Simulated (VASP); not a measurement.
## Geometry relaxation, with input and output: Ge (part 5 of 6)

Continued. System: Ge (Imma, 4 atoms in the cell). Method: Kohn-Sham DFT of a periodic cell, LDA, VASP PAW LDA potentials, recommended, no spin polarisation (VASP 6.6.1); cutoff 220 eV, 3×2×3 k-mesh, Gaussian smearing of 0.02 eV. The structure was built on a prototype by a generator; it need not be a known phase.

Geometry of the input (Å; fractional positions):
```
4.0394  0.0000  -0.0000
0.0000  5.7125  0.0000
0.0000  0.0000  3.9810
Ge 0.0000  0.0000  0.0000
Ge 0.5000  0.5000  0.5000
Ge -0.0000  0.2500  0.5000
Ge 0.5000  0.7500  0.0000
```

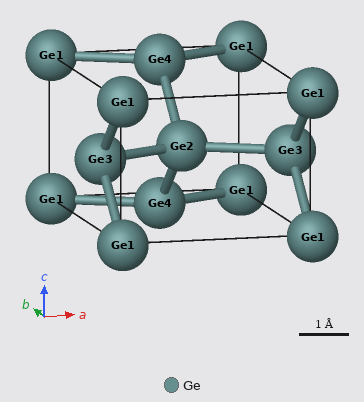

*The geometry at step 14, counting from 0 (ball-and-stick view of the cell of the calculation, seen slightly off an axis; atoms are numbered from 1 in the order of the input).*

## Parts of OUTCAR, continued
```
 k-point     4 :       0.3333    0.5000    0.0000
  band No.  band energies     occupation
      1     -18.0221      2.00000
      2     -18.0221      2.00000
      3     -17.9789      2.00000
      4     -17.9789      2.00000
      5     -17.9281      2.00000
      6     -17.9281      2.00000
      7     -17.8314      2.00000
      8     -17.8314      2.00000
      9     -17.7955      2.00000
     10     -17.7955      2.00000
     11     -17.6488      2.00000
     12     -17.6488      2.00000
     13     -17.6404      2.00000
     14     -17.6404      2.00000
     15     -17.5185      2.00000
     16     -17.5185      2.00000
     17     -17.4556      2.00000
     18     -17.4556      2.00000
     19     -17.4237      2.00000
     20     -17.4237      2.00000
     21      -5.4756      2.00000
     22      -5.4756      2.00000
     23      -1.4583      2.00000
     24      -1.4583      2.00000
     25       4.2374      2.00000
     26       4.2374      2.00000
     27       9.0949      0.00000
     28       9.0949      0.00000
     29      10.4025      0.00000
     30      10.4025      0.00000
     31      11.9137      0.00000
     32      11.9137      0.00000
     33      14.9827      0.00000

 k-point     5 :       0.0000    0.0000    0.3333
  band No.  band energies     occupation
      1     -17.9655      2.00000
      2     -17.9543      2.00000
      3     -17.9192      2.00000
      4     -17.9184      2.00000
      5     -17.9034      2.00000
      6     -17.8930      2.00000
      7     -17.8253      2.00000
      8     -17.7907      2.00000
      9     -17.7875      2.00000
     10     -17.7392      2.00000
     11     -17.6880      2.00000
     12     -17.6437      2.00000
     13     -17.6258      2.00000
     14     -17.6011      2.00000
     15     -17.5816      2.00000
     16     -17.5293      2.00000
     17     -17.5258      2.00000
     18     -17.4974      2.00000
     19     -17.4944      2.00000
     20     -17.4632      2.00000
     21      -5.5075      2.00000
     22      -2.3661      2.00000
     23      -0.8677      2.00000
     24       2.0664      2.00000
     25       3.7583      2.00000
     26       4.6943      2.00000
     27       4.8916      2.00000
     28       5.7706      2.00000
     29       7.3298      2.00000
     30       8.3187      2.00000
     31       9.3145      0.00000
     32      11.3312      0.00000
     33      12.2885      0.00000

 k-point     6 :       0.3333    0.0000    0.3333
  band No.  band energies     occupation
      1     -18.0217      2.00000
      2     -17.9883      2.00000
      3     -17.9755      2.00000
      4     -17.9721      2.00000
      5     -17.9222      2.00000
      6     -17.8983      2.00000
      7     -17.8417      2.00000
      8     -17.7855      2.00000
      9     -17.7735      2.00000
     10     -17.7218      2.00000
     11     -17.6908      2.00000
     12     -17.6842      2.00000
     13     -17.6657      2.00000
     14     -17.6218      2.00000
     15     -17.5703      2.00000
     16     -17.5654      2.00000
     17     -17.4436      2.00000
     18     -17.4384      2.00000
     19     -17.4064      2.00000
     20     -17.3674      2.00000
     21      -4.5899      2.00000
     22      -2.1903      2.00000
     23      -1.3745      2.00000
     24       1.6166      2.00000
     25       2.7109      2.00000
     26       2.9147      2.00000
     27       4.3459      2.00000
     28       4.7135      2.00000
     29       7.4224      2.00000
     30       9.5427      0.00000
     31       9.6836      0.00000
     32      11.3459      0.00000
     33      12.7461      0.00000

 k-point     7 :       0.0000    0.5000    0.3333
  band No.  band energies     occupation
      1     -17.9583      2.00000
      2     -17.9583      2.00000
      3     -17.8912      2.00000
      4     -17.8912      2.00000
      5     -17.8901      2.00000
      6     -17.8901      2.00000
      7     -17.8406      2.00000
      8     -17.8406      2.00000
      9     -17.7490      2.00000
     10     -17.7490      2.00000
     11     -17.6758      2.00000
     12     -17.6758      2.00000
     13     -17.5962      2.00000
     14     -17.5962      2.00000
     15     -17.5434      2.00000
     16     -17.5434      2.00000
     17     -17.4883      2.00000
     18     -17.4883      2.00000
     19     -17.4819      2.00000
     20     -17.4819      2.00000
     21      -4.4994      2.00000
     22      -4.4994      2.00000
     23       1.4451      2.00000
     24       1.4451      2.00000
     25       4.3203      2.00000
     26       4.3203      2.00000
     27       4.5843      2.00000
     28       4.5843      2.00000
     29       8.8127      0.00000
     30       8.8127      0.00000
     31       9.5685      0.00000
     32       9.5685      0.00000
     33      12.7422      0.00000

 k-point     8 :       0.3333    0.5000    0.3333
  band No.  band energies     occupation
      1     -18.0120      2.00000
      2     -18.0120      2.00000
      3     -17.9919      2.00000
      4     -17.9919      2.00000
      5     -17.8848      2.00000
      6     -17.8848      2.00000
      7     -17.8180      2.00000
      8     -17.8180      2.00000
      9     -17.7298      2.00000
     10     -17.7298      2.00000
     11     -17.7046      2.00000
     12     -17.7046      2.00000
     13     -17.6629      2.00000
     14     -17.6629      2.00000
     15     -17.5847      2.00000
     16     -17.5847      2.00000
     17     -17.4313      2.00000
     18     -17.4313      2.00000
     19     -17.4077      2.00000
     20     -17.4077      2.00000
     21      -3.7105      2.00000
     22      -3.7105      2.00000
     23      -0.0709      2.00000
     24      -0.0709      2.00000
     25       3.0072      2.00000
     26       3.0072      2.00000
     27       5.0775      2.00000
     28       5.0775      2.00000
     29       8.6806      0.00000
     30       8.6806      0.00000
     31      11.1117      0.00000
     32      11.1117      0.00000
     33      13.3905      0.00000

------------------------ aborting loop because EDIFF is reached ----------------------------------------

  FORCE on cell =-STRESS in cart. coord.  units (eV):
  Direction    XX          YY          ZZ          XY          YZ          ZX
  --------------------------------------------------------------------------------------
  -------------------------------------------------------------------------------------
  Total        3.0525890     -8.6490438     -0.0114590      0.0000000      0.0000000      0.0000000
  in kB       71.4295817   -202.3847890     -0.2681357      0.0000000      0.0000000      0.0000000
  external PRESSURE =     -43.7411143 kB  Pullay stress =       0.0000000 kB

 VOLUME and BASIS-vectors are now :
 -----------------------------------------------------------------------------
  energy-cutoff  :      220.00
  volume of cell :       68.47
      direct lattice vectors                 reciprocal lattice vectors
     4.039360329  0.000000000  0.000000000     0.247563950  0.000000000  0.000000000
     0.000000000  5.712518160  0.000000000     0.000000000  0.175054148  0.000000000
     0.000000000  0.000000000  2.967294302     0.000000000  0.000000000  0.337007354

 POSITION                                       TOTAL-FORCE (eV/Angst)
 -----------------------------------------------------------------------------------
      0.00000      5.48686      0.00000        -0.000000     -0.001610      0.000000
      2.01968      2.63060      1.48365        -0.000000     -0.001610      0.000000
      0.00000      1.65379      1.48365         0.000000      0.001610     -0.000000
      2.01968      4.51004      0.00000         0.000000      0.001610     -0.000000
 -----------------------------------------------------------------------------------
    total drift:                               -0.000000      0.000000     -0.000000

  FREE ENERGIE OF THE ION-ELECTRON SYSTEM (eV)
  ---------------------------------------------------
  free  energy   TOTEN  =       -20.2700312589 eV

  energy  without entropy=      -20.2700312589  energy(sigma->0) =      -20.27003126

 reached required accuracy - stopping structural energy minimisation
```

## CONTCAR
```
Ge
   1.00000000000000
     4.0393603285999999    0.0000000000000000    0.0000000000000000
     0.0000000000000000    5.7125181600000001    0.0000000000000000
     0.0000000000000000    0.0000000000000000    2.9672943022966898
  Ge
     4
Direct
     0.0000000000000000    0.9604980710649001    0.0000000000000000
     0.5000000000000000    0.4604980710649004    0.5000000000000000
     0.0000000000000000    0.2895019289350996    0.5000000000000000
     0.5000000000000000    0.7895019289350999    0.0000000000000000

  0.00000000E+00  0.00000000E+00  0.00000000E+00
  0.00000000E+00  0.00000000E+00  0.00000000E+00
  0.00000000E+00  0.00000000E+00  0.00000000E+00
  0.00000000E+00  0.00000000E+00  0.00000000E+00
```

## Trajectory as extended XYZ (Å, eV, eV/Å), 30 frames, from step=0 to step=29
```
4
Lattice="4.0394 0.0000 0.0000 0.0000 5.7125 0.0000 0.0000 0.0000 3.9810" Properties=species:S:1:pos:R:3:forces:R:3 step=0 energy=-17.76214
Ge    0.0000    0.0000    0.0000    0.0000  -0.1406   0.0000
Ge    2.0197    2.8563    1.9905    0.0000  -0.1406   0.0000
Ge    0.0000    1.4281    1.9905    0.0000   0.1406   0.0000
Ge    2.0197    4.2844    0.0000    0.0000   0.1406   0.0000
4
Lattice="4.0394 0.0000 0.0000 0.0000 5.7125 0.0000 0.0000 0.0000 2.2121" Properties=species:S:1:pos:R:3:forces:R:3 step=1 energy=-1.50409
Ge    4.0394    5.7057    2.2121    0.0000 -27.4154   0.0000
Ge    2.0197    2.8495    1.1061    0.0000 -27.4154   0.0000
Ge    4.0394    1.4349    1.1061    0.0000  27.4154   0.0000
Ge    2.0197    4.2912    0.0000    0.0000  27.4154   0.0000
4
Lattice="4.0394 0.0000 0.0000 0.0000 5.7125 0.0000 0.0000 0.0000 3.5940" Properties=species:S:1:pos:R:3:forces:R:3 step=2 energy=-19.22424
Ge    0.0000    5.7110    0.0000    0.0000  -2.0275   0.0000
Ge    2.0197    2.8548    1.7970    0.0000  -2.0275   0.0000
Ge    0.0000    1.4296    1.7970    0.0000   2.0275   0.0000
Ge    2.0197    4.2859    3.5940    0.0000   2.0275   0.0000
4
Lattice="4.0394 0.0000 0.0000 0.0000 5.7125 0.0000 0.0000 0.0000 3.5361" Properties=species:S:1:pos:R:3:forces:R:3 step=3 energy=-19.57316
Ge    4.0394    5.7108    3.5361    0.0000  -1.9155   0.0000
Ge    2.0197    2.8546    1.7680    0.0000  -1.9155   0.0000
Ge    4.0394    1.4298    1.7680    0.0000   1.9155   0.0000
Ge    2.0197    4.2861    0.0000    0.0000   1.9155   0.0000
4
Lattice="4.0394 0.0000 0.0000 0.0000 5.7125 0.0000 0.0000 0.0000 3.5585" Properties=species:S:1:pos:R:3:forces:R:3 step=4 energy=-19.58379
Ge    0.0000    5.7109    0.0000    0.0000  -1.7778   0.0000
Ge    2.0197    2.8546    1.7792    0.0000  -1.7778   0.0000
Ge    0.0000    1.4298    1.7792    0.0000   1.7778   0.0000
Ge    2.0197    4.2860    3.5585    0.0000   1.7778   0.0000
4
Lattice="4.0394 0.0000 0.0000 0.0000 5.7125 0.0000 0.0000 0.0000 3.5675" Properties=species:S:1:pos:R:3:forces:R:3 step=5 energy=-19.58521
Ge    0.0000    5.7109    0.0000    0.0000  -1.7245   0.0000
Ge    2.0197    2.8547    1.7838    0.0000  -1.7245   0.0000
Ge    0.0000    1.4297    1.7838    0.0000   1.7245   0.0000
Ge    2.0197    4.2860    0.0000    0.0000   1.7245   0.0000
4
Lattice="4.0394 0.0000 0.0000 0.0000 5.7125 0.0000 0.0000 0.0000 3.5242" Properties=species:S:1:pos:R:3:forces:R:3 step=6 energy=-19.94775
Ge    0.0000    5.6403    3.5242    0.0000  -0.5814   0.0000
Ge    2.0197    2.7840    1.7621    0.0000  -0.5814   0.0000
Ge    4.0394    1.5004    1.7621    0.0000   0.5814   0.0000
Ge    2.0197    4.3567    0.0000    0.0000   0.5814   0.0000
4
Lattice="4.0394 0.0000 0.0000 0.0000 5.7125 0.0000 0.0000 0.0000 3.5046" Properties=species:S:1:pos:R:3:forces:R:3 step=7 energy=-19.99125
Ge    0.0000    5.6082    0.0000    0.0000   0.1892   0.0000
Ge    2.0197    2.7519    1.7523    0.0000   0.1892   0.0000
Ge    0.0000    1.5325    1.7523    0.0000  -0.1892   0.0000
Ge    2.0197    4.3887    0.0000    0.0000  -0.1892   0.0000
4
Lattice="4.0394 0.0000 0.0000 0.0000 5.7125 0.0000 0.0000 0.0000 3.3548" Properties=species:S:1:pos:R:3:forces:R:3 step=8 energy=-20.02799
Ge    0.0000    5.5871    3.3548    0.0000  -0.3045   0.0000
Ge    2.0197    2.7308    1.6774    0.0000  -0.3045   0.0000
Ge    4.0394    1.5536    1.6774    0.0000   0.3045   0.0000
Ge    2.0197    4.4098    0.0000    0.0000   0.3045   0.0000
4
Lattice="4.0394 0.0000 0.0000 0.0000 5.7125 0.0000 0.0000 0.0000 3.3121" Properties=species:S:1:pos:R:3:forces:R:3 step=9 energy=-20.04202
Ge    0.0000    5.5810    0.0000    0.0000  -0.6138   0.0000
Ge    2.0197    2.7248    1.6561    0.0000  -0.6138   0.0000
Ge    0.0000    1.5596    1.6561    0.0000   0.6138   0.0000
Ge    2.0197    4.4159    0.0000    0.0000   0.6138   0.0000
4
Lattice="4.0394 0.0000 0.0000 0.0000 5.7125 0.0000 0.0000 0.0000 3.2267" Properties=species:S:1:pos:R:3:forces:R:3 step=10 energy=-20.04888
Ge    0.0000    5.5690    3.2267    0.0000  -1.1262   0.0000
Ge    2.0197    2.7128    1.6133    0.0000  -1.1262   0.0000
Ge    4.0394    1.5716    1.6133    0.0000   1.1262   0.0000
Ge    2.0197    4.4279    0.0000    0.0000   1.1262   0.0000
4
Lattice="4.0394 0.0000 0.0000 0.0000 5.7125 0.0000 0.0000 0.0000 3.0558" Properties=species:S:1:pos:R:3:forces:R:3 step=11 energy=-20.13261
Ge    0.0000    5.5449    0.0000    0.0000  -1.5185   0.0000
Ge    2.0197    2.6887    1.5279    0.0000  -1.5185   0.0000
Ge    0.0000    1.5957    1.5279    0.0000   1.5185   0.0000
Ge    2.0197    4.4520    0.0000    0.0000   1.5185   0.0000
4
Lattice="4.0394 0.0000 0.0000 0.0000 5.7125 0.0000 0.0000 0.0000 2.7139" Properties=species:S:1:pos:R:3:forces:R:3 step=12 energy=-19.63017
Ge    0.0000    5.4968    2.7139    0.0000  -1.5132   0.0000
Ge    2.0197    2.6405    1.3570    0.0000  -1.5132   0.0000
Ge    4.0394    1.6439    1.3570    0.0000   1.5132   0.0000
Ge    2.0197    4.5001    0.0000    0.0000   1.5132   0.0000
4
Lattice="4.0394 0.0000 0.0000 0.0000 5.7125 0.0000 0.0000 0.0000 3.0249" Properties=species:S:1:pos:R:3:forces:R:3 step=13 energy=-20.13601
Ge    0.0000    5.5406    0.0000    0.0000  -1.5064   0.0000
Ge    2.0197    2.6843    1.5125    0.0000  -1.5064   0.0000
Ge    0.0000    1.6000    1.5125    0.0000   1.5064   0.0000
Ge    2.0197    4.4563    0.0000    0.0000   1.5064   0.0000
4
Lattice="4.0394 0.0000 0.0000 0.0000 5.7125 0.0000 0.0000 0.0000 2.9959" Properties=species:S:1:pos:R:3:forces:R:3 step=14 energy=-20.15659
Ge    0.0000    5.5314    2.9959    0.0000  -1.3021   0.0000
Ge    2.0197    2.6751    1.4980    0.0000  -1.3021   0.0000
Ge    4.0394    1.6093    1.4980    0.0000   1.3021   0.0000
Ge    2.0197    4.4655    0.0000    0.0000   1.3021   0.0000
4
Lattice="4.0394 0.0000 0.0000 0.0000 5.7125 0.0000 0.0000 0.0000 2.9787" Properties=species:S:1:pos:R:3:forces:R:3 step=15 energy=-20.17300
Ge    0.0000    5.5259    0.0000    0.0000  -1.3027   0.0000
Ge    2.0197    2.6697    1.4894    0.0000  -1.3027   0.0000
Ge    0.0000    1.6147    1.4894    0.0000   1.3027   0.0000
Ge    2.0197    4.4710    0.0000    0.0000   1.3027   0.0000
4
Lattice="4.0394 0.0000 0.0000 0.0000 5.7125 0.0000 0.0000 0.0000 2.9443" Properties=species:S:1:pos:R:3:forces:R:3 step=16 energy=-20.20230
Ge    0.0000    5.5150    2.9443    0.0000  -1.0610   0.0000
Ge    2.0197    2.6587    1.4721    0.0000  -1.0610   0.0000
Ge    4.0394    1.6257    1.4721    0.0000   1.0610   0.0000
Ge    2.0197    4.4819    0.0000    0.0000   1.0610   0.0000
4
Lattice="4.0394 0.0000 0.0000 0.0000 5.7125 0.0000 0.0000 0.0000 2.8754" Properties=species:S:1:pos:R:3:forces:R:3 step=17 energy=-20.19112
Ge    0.0000    5.4931    0.0000    0.0000  -0.5844   0.0000
Ge    2.0197    2.6368    1.4377    0.0000  -0.5844   0.0000
Ge    0.0000    1.6476    1.4377    0.0000   0.5844   0.0000
Ge    2.0197    4.5038    0.0000    0.0000   0.5844   0.0000
4
Lattice="4.0394 0.0000 0.0000 0.0000 5.7125 0.0000 0.0000 0.0000 2.9161" Properties=species:S:1:pos:R:3:forces:R:3 step=18 energy=-20.20934
Ge    0.0000    5.5060    0.0000    0.0000  -0.8677   0.0000
Ge    2.0197    2.6498    1.4581    0.0000  -0.8677   0.0000
Ge    0.0000    1.6346    1.4581    0.0000   0.8677   0.0000
Ge    2.0197    4.4909    0.0000    0.0000   0.8677   0.0000
4
Lattice="4.0394 0.0000 0.0000 0.0000 5.7125 0.0000 0.0000 0.0000 2.9323" Properties=species:S:1:pos:R:3:forces:R:3 step=19 energy=-20.22830
Ge    0.0000    5.5051    0.0000    0.0000  -0.7597   0.0000
Ge    2.0197    2.6488    1.4661    0.0000  -0.7597   0.0000
Ge    0.0000    1.6356    1.4661    0.0000   0.7597   0.0000
Ge    2.0197    4.4918    0.0000    0.0000   0.7597   0.0000
4
Lattice="4.0394 0.0000 0.0000 0.0000 5.7125 0.0000 0.0000 0.0000 2.9808" Properties=species:S:1:pos:R:3:forces:R:3 step=20 energy=-20.25619
Ge    0.0000    5.5023    0.0000    0.0000  -0.4589   0.0000
Ge    2.0197    2.6460    1.4904    0.0000  -0.4589   0.0000
Ge    4.0394    1.6383    1.4904    0.0000   0.4589   0.0000
Ge    2.0197    4.4946    0.0000    0.0000   0.4589   0.0000
4
Lattice="4.0394 0.0000 0.0000 0.0000 5.7125 0.0000 0.0000 0.0000 2.9852" Properties=species:S:1:pos:R:3:forces:R:3 step=21 energy=-20.25668
Ge    0.0000    5.5020    0.0000    0.0000  -0.4302   0.0000
Ge    2.0197    2.6458    1.4926    0.0000  -0.4302   0.0000
Ge    0.0000    1.6386    1.4926    0.0000   0.4302   0.0000
Ge    2.0197    4.4949    0.0000    0.0000   0.4302   0.0000
4
Lattice="4.0394 0.0000 0.0000 0.0000 5.7125 0.0000 0.0000 0.0000 2.9942" Properties=species:S:1:pos:R:3:forces:R:3 step=22 energy=-20.25668
Ge    0.0000    5.5015    0.0000    0.0000  -0.3770   0.0000
Ge    2.0197    2.6453    1.4971    0.0000  -0.3770   0.0000
Ge    4.0394    1.6391    1.4971    0.0000   0.3770   0.0000
Ge    2.0197    4.4954    0.0000    0.0000   0.3770   0.0000
4
Lattice="4.0394 0.0000 0.0000 0.0000 5.7125 0.0000 0.0000 0.0000 2.9896" Properties=species:S:1:pos:R:3:forces:R:3 step=23 energy=-20.25682
Ge    0.0000    5.5018    0.0000    0.0000  -0.4091   0.0000
Ge    2.0197    2.6455    1.4948    0.0000  -0.4091   0.0000
Ge    0.0000    1.6389    1.4948    0.0000   0.4091   0.0000
Ge    2.0197    4.4951    0.0000    0.0000   0.4091   0.0000
4
Lattice="4.0394 0.0000 0.0000 0.0000 5.7125 0.0000 0.0000 0.0000 2.9859" Properties=species:S:1:pos:R:3:forces:R:3 step=24 energy=-20.26088
Ge    4.0394    5.4993    0.0000    0.0000  -0.3349   0.0000
Ge    2.0197    2.6430    1.4929    0.0000  -0.3349   0.0000
Ge    0.0000    1.6414    1.4929    0.0000   0.3349   0.0000
Ge    2.0197    4.4976    0.0000    0.0000   0.3349   0.0000
4
Lattice="4.0394 0.0000 0.0000 0.0000 5.7125 0.0000 0.0000 0.0000 2.9747" Properties=species:S:1:pos:R:3:forces:R:3 step=25 energy=-20.26860
Ge    0.0000    5.4918    0.0000    0.0000  -0.1315   0.0000
Ge    2.0197    2.6355    1.4873    0.0000  -0.1315   0.0000
Ge    0.0000    1.6489    1.4873    0.0000   0.1315   0.0000
Ge    2.0197    4.5051    0.0000    0.0000   0.1315   0.0000
4
Lattice="4.0394 0.0000 0.0000 0.0000 5.7125 0.0000 0.0000 0.0000 2.9523" Properties=species:S:1:pos:R:3:forces:R:3 step=26 energy=-20.26397
Ge    4.0394    5.4768    0.0000    0.0000   0.2733   0.0000
Ge    2.0197    2.6205    1.4761    0.0000   0.2733   0.0000
Ge    0.0000    1.6638    1.4761    0.0000  -0.2733   0.0000
Ge    2.0197    4.5201    0.0000    0.0000  -0.2733   0.0000
4
Lattice="4.0394 0.0000 0.0000 0.0000 5.7125 0.0000 0.0000 0.0000 2.9678" Properties=species:S:1:pos:R:3:forces:R:3 step=27 energy=-20.27002
Ge    0.0000    5.4872    0.0000    0.0000  -0.0097   0.0000
Ge    2.0197    2.6310    1.4839    0.0000  -0.0097   0.0000
Ge    0.0000    1.6534    1.4839    0.0000   0.0097   0.0000
Ge    2.0197    4.5097    0.0000    0.0000   0.0097   0.0000
```

(Continued in part 6 of 6.)

Time and hardware: the LDA cell relaxation behind this (4 atoms in its input) needed 84 s on one MPI rank of Intel Xeon 6975P-C (Granite Rapids). Command: `mpirun -np 1 vasp_std > vasp.out`. The host was shared with other jobs.

Refining the calculation:

There is a fault in the input of the VASP run above. ENCUT = 220 eV lies below the default cutoff (ENMAX) of the Ge_d potential. An incomplete basis shows most in the stress, where it acts as a false pressure (Pulay stress), and so also in a relaxed cell. The usual choice for stresses is about 1.3 times the largest ENMAX.

So the calculation was run again with this line in the INCAR, all else as before:

```
ENCUT = 410
```

|  | first run | second run |
| --- | --- | --- |
| relaxed volume per atom (Å³) | 17.12 | 23.13 |
| relaxed length of the third cell vector (Å) | 2.967 | 4.010 |

With the change the relaxed volume per atom grows by 6.01 Å³ (35 %). As far as this setting goes, the second run's values are the better ones. The other settings and the input cell are as before, and weren't tested. Both runs hold part of the cell fixed (LATTICE_CONSTRAINTS).

Both runs used VASP 6.6.1, the later one in a build with local bug fixes that don't change this comparison. The second took 29 s on one core of an Intel Xeon 6975P-C, on a shared host.
